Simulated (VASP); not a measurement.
# Born-charge calculation, with input and output: C (part 2 of 2)

C (C2/m, 2 atoms in the cell); Kohn-Sham DFT of a periodic cell, LDA, VASP PAW LDA potentials, recommended, no spin polarisation (VASP 6.6.1); cutoff 350 eV, 16×16×10 k-mesh, Gaussian smearing of 0.02 eV. The structure derives from a Materials Project entry.

Geometry of the input (Å; fractional positions):
```
2.1185  -1.2228  -0.0037
2.1185  1.2228  -0.0037
-1.3794  0.0000  3.3015
C  0.8334  0.8334  0.0002
C  0.1666  0.1666  0.9998
```

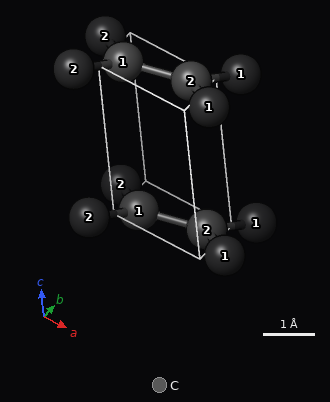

**Figure 1.** The structure (ball-and-stick view of the reduced cell, seen slightly off an axis; neighbours outside the cell are drawn fainter; atoms are numbered from 1 in the order of the input).

## Parts of OUTCAR, continued
```
 k-point    24 :      -0.0625    0.0625    0.0000
  band No.  band energies     occupation
      1     -14.5266      2.00000
      2      -1.4340      2.00000
      3       0.8614      2.00000
      4       1.2554      2.00000
      5       9.1403      0.00000
      6      13.5883      0.00000
      7      14.4602      0.00000
      8      15.4755      0.00000

 [... further k-points ...]

  FORCE on cell =-STRESS in cart. coord.  units (eV):
  Direction    XX          YY          ZZ          XY          YZ          ZX
  --------------------------------------------------------------------------------------
  -------------------------------------------------------------------------------------
  Total       -0.5346478     -0.5230704     -0.7990210      0.0000000      0.0000000     -0.0056583
  in kB      -50.1153702    -49.0301635    -74.8964764      0.0000000      0.0000000     -0.5303779
  external PRESSURE =     -58.0140033 kB  Pullay stress =       0.0000000 kB

 VOLUME and BASIS-vectors are now :
 -----------------------------------------------------------------------------
  energy-cutoff  :      350.00
  volume of cell :       17.09
      direct lattice vectors                 reciprocal lattice vectors
     2.118470000 -1.222830000 -0.003700000     0.236191746 -0.408887580  0.098683058
     2.118470000  1.222830000 -0.003700000     0.236191746  0.408887580  0.098683058
    -1.379380000  0.000000000  3.301460000     0.000529408  0.000000000  0.303117486

 POSITION                                       TOTAL-FORCE (eV/Angst)
 -----------------------------------------------------------------------------------
      3.53086      0.00000     -0.00557        -0.007019      0.000000     -0.000852
     -0.67330      0.00000      3.29963         0.007019      0.000000      0.000852
 -----------------------------------------------------------------------------------
    total drift:                                0.000000      0.000000      0.000000

  FREE ENERGIE OF THE ION-ELECTRON SYSTEM (eV)
  ---------------------------------------------------
  free  energy   TOTEN  =       -20.2776575822 eV

  energy  without entropy=      -20.2776575822  energy(sigma->0) =      -20.27765758

 HEAD OF MICROSCOPIC STATIC DIELECTRIC TENSOR (INDEPENDENT PARTICLE, excluding Hartree and local field effects)
 ------------------------------------------------------
          61.235447     0.000000     1.315620
           0.000000    51.480510     0.000000
           1.315630     0.000000     6.031006
 ------------------------------------------------------

 Free energy of the ion-electron system (eV)
  ---------------------------------------------------
  ---------------------------------------------------
  free energy    TOTEN  =        -2.84704056 eV

  energy without entropy =       -2.84704056

------------------------ aborting loop because EDIFF is reached ----------------------------------------

--------------------------------------- Ionic step        2  -------------------------------------------

------------------------ aborting loop because EDIFF is reached ----------------------------------------

--------------------------------------- Ionic step        3  -------------------------------------------

------------------------ aborting loop because EDIFF is reached ----------------------------------------

 PIEZOELECTRIC TENSOR FIELD DIRECTION 3  (e Angst)
 -----------------------------------------------------------------------------
    -0.02319  0.00000 -0.00250           ( -0.00000  0.00000  0.00000)
     0.00000  0.02232  0.00000           (  0.00000 -0.00000  0.00000)
    -0.00250  0.00000  0.00067           (  0.00000  0.00000 -0.00000)

 PIEZOELECTRIC TENSOR FIELD DIRECTION 3  (C/m^2)
 -----------------------------------------------------------------------------
    -0.02174  0.00000 -0.00234
     0.00000  0.02092  0.00000
    -0.00234  0.00000  0.00063

--------------------------------------- Ionic step        4  -------------------------------------------

------------------------ aborting loop because EDIFF is reached ----------------------------------------

--------------------------------------- Ionic step        5  -------------------------------------------

------------------------ aborting loop because EDIFF is reached ----------------------------------------

--------------------------------------- Ionic step        6  -------------------------------------------

 Free energy of the ion-electron system (eV)
  ---------------------------------------------------
  ---------------------------------------------------
  free energy    TOTEN  =        -0.12040965 eV

  energy without entropy =       -0.12040965

------------------------ aborting loop because EDIFF is reached ----------------------------------------

 INTERNAL STRAIN TENSOR  FOR ION    1  DIRECTION 3   (eV/Angst):
 -----------------------------------------------------------------------------
    -0.06512  0.00000 -0.01369
     0.00000  0.22652  0.00000
    -0.03905  0.00000 -0.28143

 MACROSCOPIC STATIC DIELECTRIC TENSOR (including local field effects in DFT)
 ------------------------------------------------------
          61.135306     0.000000     1.294077
           0.000000    51.393691     0.000000
           1.294096     0.000000     5.583053
 ------------------------------------------------------

 PIEZOELECTRIC TENSOR (including local field effects)  for field in x, y, z        (e  Angst)
          XX          YY          ZZ          XY          YZ          ZX
  --------------------------------------------------------------------------------
  x     0.00000     0.00000     0.00000     0.00000     0.00000     0.00000
  y     0.00000     0.00000     0.00000     0.00000     0.00000     0.00000
  z     0.00000     0.00000     0.00000     0.00000     0.00000     0.00000

 PIEZOELECTRIC TENSOR (including local field effects)  for field in x, y, z        (C/m^2)
          XX          YY          ZZ          XY          YZ          ZX
  --------------------------------------------------------------------------------
  x     0.00000     0.00000     0.00000     0.00000     0.00000     0.00000
  y     0.00000     0.00000     0.00000     0.00000     0.00000     0.00000
  z     0.00000     0.00000     0.00000     0.00000     0.00000     0.00000

 BORN EFFECTIVE CHARGES (including local field effects) (in |e|, cummulative output)
 ---------------------------------------------------------------------------------
 ion    1
    1     0.00000     0.00000     0.00000
    2     0.00000     0.00000     0.00000
    3     0.00000     0.00000     0.00000
 ion    2
    1     0.00000     0.00000     0.00000
    2     0.00000     0.00000     0.00000
    3     0.00000     0.00000     0.00000

 INTERNAL STRAIN TENSOR FOR ION    2 for displacements in x,y,z  (eV/Angst):
          X           Y           Z          XY          YZ          ZX
  --------------------------------------------------------------------------------
  x   -13.30836    13.33922    -0.02398     0.00000     0.00000     0.22267
  y     0.00000     0.00000     0.00000    13.55378     0.18424     0.00000
  z     0.06512    -0.22652     0.28143     0.00000     0.00000     0.01369

 SECOND DERIVATIVES (NOT SYMMETRIZED)
 ------------------------------------
               1X          1Y          1Z          2X          2Y          2Z
  1X   -57.252430    0.000000    0.065226   57.252430    0.000000   -0.065226
  1Y     0.000000  -57.080510    0.000000    0.000000   57.080510    0.000000
  1Z     0.064815    0.000000  -17.151001   -0.064815    0.000000   17.151001
  2X    57.252430    0.000000   -0.065226  -57.252430    0.000000    0.065226
  2Y     0.000000   57.080510    0.000000    0.000000  -57.080510    0.000000
  2Z    -0.064815    0.000000   17.151001    0.064815    0.000000  -17.151001

 Eigenvectors and eigenvalues of the dynamical matrix
 ----------------------------------------------------

   1 f  =   48.269578 THz   303.286703 2PiTHz 1610.099811 cm-1   199.626844 meV
             X         Y         Z           dx          dy          dz
      3.530860  0.000000 -0.005573    -0.707106   -0.000000    0.001146
     -0.673300  0.000000  3.299633     0.707106    0.000000   -0.001146

   2 f  =   48.197006 THz   302.830720 2PiTHz 1607.679070 cm-1   199.326711 meV
             X         Y         Z           dx          dy          dz
      3.530860  0.000000 -0.005573    -0.000000    0.707107    0.000000
     -0.673300  0.000000  3.299633     0.000000   -0.707107   -0.000000

   3 f  =   26.419193 THz   165.996685 2PiTHz  881.249417 cm-1   109.260953 meV
             X         Y         Z           dx          dy          dz
      3.530860  0.000000 -0.005573    -0.001146   -0.000000   -0.707106
     -0.673300  0.000000  3.299633     0.001146   -0.000000    0.707106

   4 f  =    0.000000 THz     0.000003 2PiTHz    0.000016 cm-1     0.000002 meV
             X         Y         Z           dx          dy          dz
      3.530860  0.000000 -0.005573     0.707107    0.000007    0.000110
     -0.673300  0.000000  3.299633     0.707107    0.000007    0.000110

   5 f  =    0.000000 THz     0.000001 2PiTHz    0.000008 cm-1     0.000001 meV
             X         Y         Z           dx          dy          dz
      3.530860  0.000000 -0.005573    -0.000008   -0.701063    0.092252
     -0.673300  0.000000  3.299633    -0.000008   -0.701063    0.092252

   6 f/i=    0.000001 THz     0.000004 2PiTHz    0.000023 cm-1     0.000003 meV
             X         Y         Z           dx          dy          dz
      3.530860  0.000000 -0.005573    -0.000110    0.092252    0.701063
     -0.673300  0.000000  3.299633    -0.000110    0.092252    0.701063

--------------------------------------------------------------------------------------------------------

 MACROSCOPIC STATIC DIELECTRIC TENSOR IONIC CONTRIBUTION
 ------------------------------------------------------
           0.000000     0.000000     0.000000
           0.000000     0.000000     0.000000
           0.000000     0.000000     0.000000
 ------------------------------------------------------

 ELASTIC MODULI CONTR FROM IONIC RELAXATION (kBar)
 Direction    XX          YY          ZZ          XY          YZ          ZX
 --------------------------------------------------------------------------------
 XX        -289.9874    290.7037     -0.5994     -0.0000     -0.0000      4.8479
 YY         290.7037   -291.5640      0.8488      0.0000      0.0000     -4.8468
 ZZ          -0.5994      0.8488     -0.4337      0.0000      0.0000     -0.0127
 XY          -0.0000      0.0000      0.0000   -301.6728     -4.1007      0.0000
 YZ          -0.0000      0.0000      0.0000     -4.1007     -0.0557      0.0000
 ZX           4.8479     -4.8468     -0.0127      0.0000      0.0000     -0.0822
 --------------------------------------------------------------------------------

 PIEZOELECTRIC TENSOR IONIC CONTR  for field in x, y, z        (C/m^2)
          XX          YY          ZZ          XY          YZ          ZX
  --------------------------------------------------------------------------------
  x     0.00000     0.00000     0.00000     0.00000     0.00000     0.00000
  y     0.00000     0.00000     0.00000     0.00000     0.00000     0.00000
  z     0.00000     0.00000     0.00000     0.00000     0.00000     0.00000
```

## CONTCAR
```
C
   1.00000000000000
     2.1184699999999999   -1.2228300000000001   -0.0037000000000000
     2.1184699999999999    1.2228300000000001   -0.0037000000000000
    -1.3793800000000001    0.0000000000000000    3.3014600000000001
  C
     2
Direct
     0.8334100000000007    0.8334100000000007    0.0001800000000003
     0.1665899999999993    0.1665899999999993    0.9998199999999997

  0.00000000E+00  0.00000000E+00  0.00000000E+00
  0.00000000E+00  0.00000000E+00  0.00000000E+00
```

## Key numbers

```json
{"quantity": "outcome", "value": "converged"}
{"quantity": "space group (tolerance 0.01 Å)", "value": "C2/m (12)"}
{"quantity": "electrons treated", "value": "8"}
{"quantity": "Fermi energy of the self-consistent step", "value": "4.848 eV"}
{"quantity": "gap on the k-point mesh", "value": "0.34 eV"}
{"quantity": "ε∞ (xx, yy, zz)", "value": "61.14, 51.39, 5.58"}
{"quantity": "hardware", "value": "1 thread of AMD EPYC (Zen 5), 176 GiB of memory available, shared host"}
{"quantity": "wall time", "value": "5.1 min"}
{"quantity": "peak memory", "value": "0.3 GiB"}
```

Checking the settings:

There is a fault in the input of the VASP run above. ENCUT = 350 eV lies below the default cutoff (ENMAX) of the C potential. An incomplete basis shows most in the stress, where it acts as a false pressure (Pulay stress), and so also in a relaxed cell. The usual choice for stresses is about 1.3 times the largest ENMAX.

The run was repeated with this line in the INCAR, all else as before:

```
ENCUT = 520
```

|  | first run | second run |
| --- | --- | --- |
| gap on the k mesh (eV) | 0.34 | 0.36 |
| electronic dielectric constant, mean of the diagonal | 39.37 | 37.10 |
| highest mode of the calculated cell (cm⁻¹) | 1610 | 1597 |

With the change the dielectric constant falls by 2.27 (5.8 %) and the highest mode falls by 13 cm⁻¹ (0.8 %). As far as this setting goes, the second run's values are the better ones. The other settings and the input cell are as before, and weren't tested.

Both runs used VASP 6.6.1, the later one in a build with local bug fixes that don't change this comparison. The second took 7.4 min on one core of an Intel Xeon Platinum 8259CL, on a shared host.

Command line:

```sh
cat potpaw_LDA.64/C/POTCAR > POTCAR
mpirun -np 1 vasp_std > vasp.out
```
